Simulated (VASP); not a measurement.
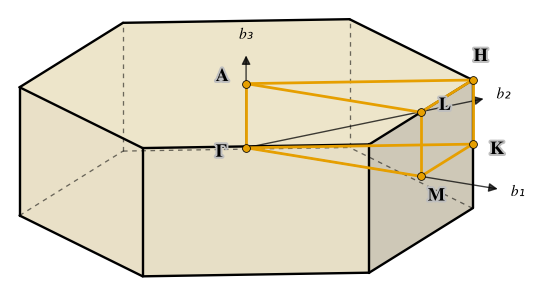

For C, the end point of a relaxation with VASP 6.6.1, VASP Kohn-Sham DFT of a periodic cell, PBE with D3(BJ), VASP PAW PBE potentials, recommended: the first Brillouin zone and its special points. All values are computed from the atomic coordinates in the standard setting (tolerance 0.002 Å).

Space group No. 194, P6₃/mmc; a = 2.457 Å, b = 2.457 Å, c = 6.175 Å, α = 90.00°, β = 90.00°, γ = 120.00°.

Labels and path follow the convention of Hinuma et al. (2017), as computed by seekpath; the arrows show the directions of the reciprocal primitive vectors b₁, b₂, b₃, in which coordinates are given; lengths include the factor 2π.

**List the special points with their coordinates and distances from Γ.**

| point | k₁ | k₂ | k₃ | length of k (1/Å) |
| --- | --- | --- | --- | --- |
| Γ | 0 | 0 | 0 | 0.000 |
| A | 0 | 0 | 1/2 | 0.509 |
| K | 1/3 | 1/3 | 0 | 1.705 |
| H | 1/3 | 1/3 | 1/2 | 1.779 |
| M | 1/2 | 0 | 0 | 1.476 |
| L | 1/2 | 0 | 1/2 | 1.562 |

**What is the zone's volume?**

(2π)³ over the primitive cell's volume of 32.28 Å³: 7.68 Å⁻³.

Timing: the PBE+D3(BJ) cell relaxation behind this (4 atoms in its input) took 47 s on one MPI rank of Intel Xeon 6975P-C (Granite Rapids). The command was `mpirun -np 1 vasp_std > vasp.out`. The host was shared, so the time is rough.

A closer look at the VASP input:

A setting needs another look in the VASP run above. ENCUT = 350 eV lies below the default cutoff (ENMAX) of the C potential. An incomplete basis shows most in the stress, where it acts as a false pressure (Pulay stress), and so also in a relaxed cell. The usual choice for stresses is about 1.3 times the largest ENMAX.

So the calculation was run again with this line in the INCAR, all else as before:

```
ENCUT = 520
```

|  | first run | second run |
| --- | --- | --- |
| relaxed volume per atom (Å³) | 8.07 | 8.84 |
| relaxed length of the first cell vector (Å) | 2.457 | 2.466 |
| relaxed length of the third cell vector (Å) | 6.175 | 6.712 |

With the change the relaxed volume per atom grows by 0.77 Å³ (9.5 %). As far as this setting goes, the second run's values are the better ones. The other settings and the input cell are as before, and weren't tested.

Both runs used VASP 6.6.1, the later one in a build with local bug fixes that don't change this comparison. The second took 91 s on one core of an Intel Xeon Platinum 8375C, on a shared host.
